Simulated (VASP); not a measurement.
Run report: SiC3, geometry relaxation (part 3 of 3)

SiC3 (R3m, 4 atoms in the cell); Kohn-Sham DFT of a periodic cell, LDA, VASP PAW LDA potentials, recommended, no spin polarisation (VASP 6.6.1); cutoff 300 eV, 5×5×5 k-mesh, Gaussian smearing of 0.02 eV. 

Geometry of the input (Å; fractional positions):
```
0.0000  -2.0180  -2.0180
-2.0180  0.0000  -2.0180
2.0180  2.0180  -4.0360
C  0.8750  0.8750  0.3750
C  0.3750  0.3750  0.8750
C  0.7500  0.7500  0.7500
Si 0.2500  0.2500  0.2500
```

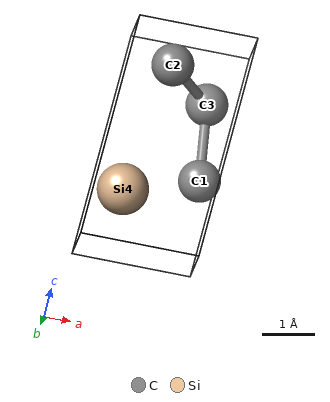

The geometry at step 6, counting from 0 (ball-and-stick view of the cell of the calculation, seen at an oblique angle; atoms are numbered from 1 in the order of the input).

**Parts of OUTCAR, continued**
```
  FORCE on cell =-STRESS in cart. coord.  units (eV):
  Direction    XX          YY          ZZ          XY          YZ          ZX
  --------------------------------------------------------------------------------------
  -------------------------------------------------------------------------------------
  Total        0.0074711      0.0074711      0.0074711      0.0041789     -0.0041789     -0.0041789
  in kB        0.3939171      0.3939171      0.3939171      0.2203343     -0.2203343     -0.2203343
  external PRESSURE =       0.3939171 kB  Pullay stress =       0.0000000 kB

 VOLUME and BASIS-vectors are now :
 -----------------------------------------------------------------------------
  energy-cutoff  :      300.00
  volume of cell :       30.39
      direct lattice vectors                 reciprocal lattice vectors
    -0.000000000 -1.953764411 -1.953764411     0.128738126 -0.383094311 -0.128738126
    -1.953764411 -0.000000000 -1.953764411    -0.383094311  0.128738126 -0.128738126
     2.002291493  2.002291493 -3.956055904     0.125618058  0.125618058 -0.125618058

 POSITION                                       TOTAL-FORCE (eV/Angst)
 -----------------------------------------------------------------------------------
     -0.86172     -0.86172     -4.99958         0.000492      0.000492     -0.000492
      0.94622      0.94622     -4.85375         0.000527      0.000527     -0.000527
      0.00856      0.00856     -5.86985         0.002756      0.002756     -0.002756
      0.01612      0.01612     -1.96989        -0.003775     -0.003775      0.003775
 -----------------------------------------------------------------------------------
    total drift:                               -0.000067     -0.000067      0.000070

  FREE ENERGIE OF THE ION-ELECTRON SYSTEM (eV)
  ---------------------------------------------------
  free  energy   TOTEN  =       -34.8337206097 eV

  energy  without entropy=      -34.8337206097  energy(sigma->0) =      -34.83372061

--------------------------------------- Ionic step       12  -------------------------------------------

 number of electron      16.0000001 magnetization

------------------------ aborting loop because EDIFF is reached ----------------------------------------

  FORCE on cell =-STRESS in cart. coord.  units (eV):
  Direction    XX          YY          ZZ          XY          YZ          ZX
  --------------------------------------------------------------------------------------
  -------------------------------------------------------------------------------------
  Total        0.0067327      0.0067327      0.0067327      0.0038205     -0.0038205     -0.0038205
  in kB        0.3549779      0.3549779      0.3549779      0.2014326     -0.2014326     -0.2014326
  external PRESSURE =       0.3549779 kB  Pullay stress =       0.0000000 kB

 VOLUME and BASIS-vectors are now :
 -----------------------------------------------------------------------------
  energy-cutoff  :      300.00
  volume of cell :       30.39
      direct lattice vectors                 reciprocal lattice vectors
    -0.000000000 -1.953770218 -1.953770218     0.128737669 -0.383093246 -0.128737669
    -1.953770218 -0.000000000 -1.953770218    -0.383093246  0.128737669 -0.128737669
     2.002292737  2.002292737 -3.956062955     0.125617908  0.125617908 -0.125617908

 POSITION                                       TOTAL-FORCE (eV/Angst)
 -----------------------------------------------------------------------------------
     -0.86174     -0.86174     -4.99957         0.001372      0.001372     -0.001372
      0.94622      0.94622     -4.85376         0.000308      0.000308     -0.000308
      0.00856      0.00856     -5.86987         0.002357      0.002357     -0.002357
      0.01613      0.01613     -1.96990        -0.004036     -0.004036      0.004036
 -----------------------------------------------------------------------------------
    total drift:                                0.000012      0.000012     -0.000011

  FREE ENERGIE OF THE ION-ELECTRON SYSTEM (eV)
  ---------------------------------------------------
  free  energy   TOTEN  =       -34.8337205860 eV

  energy  without entropy=      -34.8337205860  energy(sigma->0) =      -34.83372059

--------------------------------------- Ionic step       13  -------------------------------------------

 number of electron      16.0000001 magnetization

 Free energy of the ion-electron system (eV)
  ---------------------------------------------------
  ext. energy  EPLUGINS =         0.00000000
  ---------------------------------------------------
  free energy    TOTEN  =       -34.83372151 eV

  energy without entropy =      -34.83372151  energy(sigma->0) =      -34.83372151

 E-fermi :  10.3216     XC(G=0): -12.5454     alpha+bet :-18.0248

 val. band max:       10.1810187465   @ k =   0.0000   0.0000   0.0000
 cond. band min:      11.4971583144   @ k =  -0.4000  -0.4000   0.2000
 fundamental gap:      1.3161395679
 Fermi energy:        10.3215722306

 k-point     1 :       0.0000    0.0000    0.0000
  band No.  band energies     occupation
      1      -9.1178      2.00000
      2      -4.0841      2.00000
      3      -1.8691      2.00000
      4       6.9936      2.00000
      5       6.9936      2.00000
      6       9.0460      2.00000
      7      10.1810      2.00000
      8      10.1810      2.00000
      9      14.6646      0.00000
     10      14.8775      0.00000
     11      14.9436      0.00000
     12      14.9436      0.00000

 k-point     2 :       0.2000    0.0000    0.0000
  band No.  band energies     occupation
      1      -8.2763      2.00000
      2      -3.5169      2.00000
      3      -0.9316      2.00000
      4       3.8861      2.00000
      5       5.9895      2.00000
      6       7.0596      2.00000
      7       8.3378      2.00000
      8       9.0561      2.00000
      9      14.1889      0.00000
     10      14.9500      0.00000
     11      16.8530      0.00000
     12      17.1476      0.00000

 k-point     3 :       0.4000    0.0000    0.0000
  band No.  band energies     occupation
      1      -5.9203      2.00000
      2      -2.4942      2.00000
      3      -0.4674      2.00000
      4       1.9559      2.00000
      5       2.9572      2.00000
      6       4.8170      2.00000
      7       5.8170      2.00000
      8       7.8291      2.00000
      9      13.4101      0.00000
     10      14.2628      0.00000
     11      16.4666      0.00000
     12      19.1593      0.00000

 k-point     4 :       0.2000    0.2000    0.0000
  band No.  band energies     occupation
      1      -8.2162      2.00000
      2      -3.9088      2.00000
      3      -0.4551      2.00000
      4       4.0464      2.00000
      5       5.8450      2.00000
      6       6.5278      2.00000
      7       8.4236      2.00000
      8       9.4339      2.00000
      9      13.9171      0.00000
     10      15.3333      0.00000
     11      16.2482      0.00000
     12      17.2060      0.00000

 k-point     5 :       0.4000    0.2000    0.0000
  band No.  band energies     occupation
      1      -6.5564      2.00000
      2      -2.9246      2.00000
      3       0.3747      2.00000
      4       2.4048      2.00000
      5       3.1296      2.00000
      6       4.7465      2.00000
      7       6.1764      2.00000
      8       7.6339      2.00000
      9      14.1976      0.00000
     10      16.0497      0.00000
     11      16.6647      0.00000
     12      17.7981      0.00000

 [... the levels of 13 k-points are left out ...]

 k-point    19 :      -0.2000    0.0000    0.4000
  band No.  band energies     occupation
      1      -7.5997      2.00000
      2      -5.7443      2.00000
      3       2.5605      2.00000
      4       4.1306      2.00000
      5       5.2538      2.00000
      6       5.8941      2.00000
      7       7.4064      2.00000
      8       9.2053      2.00000
      9      13.2950      0.00000
     10      15.5957      0.00000
     11      16.8413      0.00000
     12      17.4076      0.00000

------------------------ aborting loop because EDIFF is reached ----------------------------------------

  FORCE on cell =-STRESS in cart. coord.  units (eV):
  Direction    XX          YY          ZZ          XY          YZ          ZX
  --------------------------------------------------------------------------------------
  -------------------------------------------------------------------------------------
  Total       -0.0054094     -0.0054094     -0.0054094      0.0015086     -0.0015086     -0.0015086
  in kB       -0.2851665     -0.2851665     -0.2851665      0.0795268     -0.0795268     -0.0795268
  external PRESSURE =      -0.2851665 kB  Pullay stress =       0.0000000 kB

 VOLUME and BASIS-vectors are now :
 -----------------------------------------------------------------------------
  energy-cutoff  :      300.00
  volume of cell :       30.39
      direct lattice vectors                 reciprocal lattice vectors
    -0.000000000 -1.953812473 -1.953812473     0.128738424 -0.383081423 -0.128738424
    -1.953812473 -0.000000000 -1.953812473    -0.383081423  0.128738424 -0.128738424
     2.002560303  2.002560303 -3.956372775     0.125604576  0.125604576 -0.125604576

 POSITION                                       TOTAL-FORCE (eV/Angst)
 -----------------------------------------------------------------------------------
     -0.86162     -0.86162     -4.99981        -0.000014     -0.000014      0.000014
      0.94644      0.94644     -4.85407        -0.000279     -0.000279      0.000279
      0.00880      0.00880     -5.87024        -0.001769     -0.001769      0.001769
      0.01606      0.01606     -1.96988         0.002062      0.002062     -0.002062
 -----------------------------------------------------------------------------------
    total drift:                               -0.000191     -0.000191      0.000189

  FREE ENERGIE OF THE ION-ELECTRON SYSTEM (eV)
  ---------------------------------------------------
  free  energy   TOTEN  =       -34.8337215103 eV

  energy  without entropy=      -34.8337215103  energy(sigma->0) =      -34.83372151

 reached required accuracy - stopping structural energy minimisation
```

**CONTCAR**
```
SiC3
   1.00000000000000
    -0.0000000000000000   -1.9538124728005950   -1.9538124728005948
    -1.9538124728005950   -0.0000000000000000   -1.9538124728005948
     2.0025603025433418    2.0025603025433423   -3.9563727753439371
  C               Si
     3     1
Direct
     0.8628160214468281    0.8628160214468281    0.4115519356595148
     0.3841838736599194    0.3841838736599194    0.8474483790202422
     0.7534869916637540    0.7534869916637540    0.7395390250087374
     0.2495131132294980    0.2495131132294980    0.2514606603115059

  0.00000000E+00  0.00000000E+00  0.00000000E+00
  0.00000000E+00  0.00000000E+00  0.00000000E+00
  0.00000000E+00  0.00000000E+00  0.00000000E+00
  0.00000000E+00  0.00000000E+00  0.00000000E+00
```

**Trajectory as extended XYZ (Å, eV, eV/Å), 13 frames, from step=0 to step=12**
```
4
Lattice="0.0000 -2.0180 -2.0180 -2.0180 0.0000 -2.0180 2.0180 2.0180 -4.0360" Properties=species:S:1:pos:R:3:forces:R:3 step=0 energy=-33.83239
C    -1.0090   -1.0090   -5.0450    2.6300   2.6300  -2.6300
C     1.0090    1.0090   -5.0450   -3.1538  -3.1538   3.1538
C     0.0000    0.0000   -6.0540   -0.3252  -0.3252   0.3252
Si    0.0000    0.0000   -2.0180    0.8490   0.8490  -0.8490
4
Lattice="0.0000 -1.9306 -1.9306 -1.9306 0.0000 -1.9306 1.9425 1.9425 -3.8730" Properties=species:S:1:pos:R:3:forces:R:3 step=1 energy=-34.12292
C    -0.8389   -0.8389   -4.9528   -1.2651  -1.2651   1.2651
C     0.8295    0.8295   -4.6906    3.6140   3.6140  -3.6140
C    -0.0061   -0.0061   -5.7855   -0.4885  -0.4885   0.4885
Si    0.0423    0.0423   -1.9729   -1.8605  -1.8605   1.8605
4
Lattice="0.0000 -1.9683 -1.9683 -1.9683 0.0000 -1.9683 1.9751 1.9751 -3.9434" Properties=species:S:1:pos:R:3:forces:R:3 step=2 energy=-34.70809
C    -0.9133   -0.9133   -4.9916    1.2446   1.2446  -1.2446
C     0.9081    0.9081   -4.8447    0.7517   0.7517  -0.7517
C    -0.0034   -0.0034   -5.9015   -1.0458  -1.0458   1.0458
Si    0.0238    0.0238   -1.9921   -0.9505  -0.9505   0.9505
4
Lattice="0.0000 -1.9504 -1.9504 -1.9504 -0.0000 -1.9504 1.9621 1.9621 -3.9125" Properties=species:S:1:pos:R:3:forces:R:3 step=3 energy=-34.38333
C    -0.8289   -0.8289   -5.0223   -3.8765  -3.8765   3.8765
C     0.9134    0.9134   -4.8142   -0.4450  -0.4450   0.4450
C    -0.0478   -0.0478   -5.8033    3.1506   3.1506  -3.1506
Si   -0.0104   -0.0104   -1.9399    1.1708   1.1708  -1.1708
4
Lattice="0.0000 -1.9616 -1.9616 -1.9616 -0.0000 -1.9616 1.9702 1.9702 -3.9319" Properties=species:S:1:pos:R:3:forces:R:3 step=4 energy=-34.81658
C    -0.8821   -0.8821   -5.0028   -0.1222  -0.1222   0.1222
C     0.9101    0.9101   -4.8333    0.3368   0.3368  -0.3368
C    -0.0198   -0.0198   -5.8651   -0.0027  -0.0027   0.0027
Si    0.0111    0.0111   -1.9728   -0.2119  -0.2119   0.2119
4
Lattice="0.0000 -1.9529 -1.9529 -1.9529 -0.0000 -1.9529 2.0209 2.0209 -3.9738" Properties=species:S:1:pos:R:3:forces:R:3 step=5 energy=-34.82285
C    -0.8552   -0.8552   -5.0035    0.1147   0.1147  -0.1147
C     0.9699    0.9699   -4.8757   -0.3967  -0.3967   0.3967
C     0.0220    0.0220   -5.8807    0.0397   0.0397  -0.0397
Si    0.0162    0.0162   -1.9691    0.2424   0.2424  -0.2424
4
Lattice="0.0000 -1.9567 -1.9567 -1.9567 -0.0000 -1.9567 1.9986 1.9986 -3.9553" Properties=species:S:1:pos:R:3:forces:R:3 step=6 energy=-34.83303
C    -0.8670   -0.8670   -5.0032    0.0198   0.0198  -0.0198
C     0.9436    0.9436   -4.8571   -0.0789  -0.0789   0.0789
C     0.0036    0.0036   -5.8738    0.0134   0.0134  -0.0134
Si    0.0140    0.0140   -1.9707    0.0457   0.0457  -0.0457
4
Lattice="-0.0000 -1.9523 -1.9523 -1.9523 -0.0000 -1.9523 2.0048 2.0048 -3.9571" Properties=species:S:1:pos:R:3:forces:R:3 step=7 energy=-34.83339
C    -0.8600   -0.8600   -4.9970    0.0565   0.0565  -0.0565
C     0.9483    0.9483   -4.8529    0.0365   0.0365  -0.0365
C     0.0119    0.0119   -5.8689   -0.0350  -0.0350   0.0350
Si    0.0178    0.0178   -1.9702   -0.0580  -0.0580   0.0580
4
Lattice="-0.0000 -1.9541 -1.9541 -1.9541 -0.0000 -1.9541 2.0024 2.0024 -3.9564" Properties=species:S:1:pos:R:3:forces:R:3 step=8 energy=-34.83365
C    -0.8627   -0.8627   -4.9994    0.0418   0.0418  -0.0418
C     0.9465    0.9465   -4.8546   -0.0088  -0.0088   0.0088
C     0.0087    0.0087   -5.8708   -0.0155  -0.0155   0.0155
Si    0.0163    0.0163   -1.9704   -0.0175  -0.0175   0.0175
4
Lattice="-0.0000 -1.9535 -1.9535 -1.9535 -0.0000 -1.9535 2.0022 2.0022 -3.9558" Properties=species:S:1:pos:R:3:forces:R:3 step=9 energy=-34.83368
C    -0.8609   -0.8609   -4.9997   -0.0307  -0.0307   0.0307
C     0.9460    0.9460   -4.8531    0.0072   0.0072  -0.0072
C     0.0085    0.0085   -5.8691    0.0166   0.0166  -0.0166
Si    0.0160    0.0160   -1.9695    0.0069   0.0069  -0.0069
4
Lattice="-0.0000 -1.9538 -1.9538 -1.9538 -0.0000 -1.9538 2.0023 2.0023 -3.9561" Properties=species:S:1:pos:R:3:forces:R:3 step=10 energy=-34.83372
C    -0.8617   -0.8617   -4.9996    0.0005   0.0005  -0.0005
C     0.9462    0.9462   -4.8537    0.0005   0.0005  -0.0005
C     0.0086    0.0086   -5.8699    0.0028   0.0028  -0.0028
Si    0.0161    0.0161   -1.9699   -0.0038  -0.0038   0.0038
4
Lattice="-0.0000 -1.9538 -1.9538 -1.9538 -0.0000 -1.9538 2.0023 2.0023 -3.9561" Properties=species:S:1:pos:R:3:forces:R:3 step=11 energy=-34.83372
C    -0.8617   -0.8617   -4.9996    0.0014   0.0014  -0.0014
C     0.9462    0.9462   -4.8538    0.0003   0.0003  -0.0003
C     0.0086    0.0086   -5.8699    0.0024   0.0024  -0.0024
Si    0.0161    0.0161   -1.9699   -0.0040  -0.0040   0.0040
4
Lattice="-0.0000 -1.9538 -1.9538 -1.9538 -0.0000 -1.9538 2.0026 2.0026 -3.9564" Properties=species:S:1:pos:R:3:forces:R:3 step=12 energy=-34.83372
C    -0.8616   -0.8616   -4.9998    0.0000   0.0000   0.0000
C     0.9464    0.9464   -4.8541   -0.0003  -0.0003   0.0003
C     0.0088    0.0088   -5.8702   -0.0018  -0.0018   0.0018
Si    0.0161    0.0161   -1.9699    0.0021   0.0021  -0.0021
```

**Key numbers**

```csv
quantity,value
outcome,converged
space group (tolerance 0.01 Å),R3m (160)
electrons treated,16
free energy,−34.8337 eV
Fermi energy,10.322 eV
gap on the k-point mesh,1.32 eV
pressure,−0.03 GPa
final volume,30.39 Å³
largest force (length of the vector) at the end,0.004 eV/Å
final cell,"a = 2.763 Å, b = 2.763 Å, c = 4.866 Å, α = 73.50°, β = 73.50°, γ = 60.00°"
hardware,"1 thread of Intel Xeon @ 2.50GHz (Skylake/Cascade Lake), 64 GiB of memory available, shared host"
wall time,18 s
peak memory,0.11 GiB
```

**Notes**

The volume changed by more than 5 % on the plane waves of the start, so the result carries a basis error; a second relaxation from the end is advised.

Checking the settings:

A setting needs another look in the VASP run above. ENCUT = 300 eV lies below the default cutoff (ENMAX) of the C potential. An incomplete basis shows most in the stress, where it acts as a false pressure (Pulay stress), and so also in a relaxed cell. The usual choice for stresses is about 1.3 times the largest ENMAX.

So the calculation was run again with this line in the INCAR, and nothing else changed:

```
ENCUT = 520
```

|  | first run | second run |
| --- | --- | --- |
| relaxed volume per atom (Å³) | 7.60 | 7.90 |
| relaxed length of the first cell vector (Å) | 2.763 | 2.804 |
| relaxed length of the third cell vector (Å) | 4.866 | 4.917 |
| gap on the k mesh (eV) | 1.32 | 1.44 |

With the change the relaxed volume per atom grows by 0.30 Å³ (3.9 %) and the gap rises by 0.12 eV. As far as this setting goes, the second run's values are the better ones. The other settings and the input cell are as before, and weren't tested.

Both runs used VASP 6.6.1, the later one in a build with local bug fixes that don't change this comparison. The second took 23 s on one core of an Intel Xeon 6975P-C, on a shared host.

Launch command:

```sh
cat potpaw_LDA.64/C/POTCAR potpaw_LDA.64/Si/POTCAR > POTCAR
mpirun -np 1 vasp_std > vasp.out
```
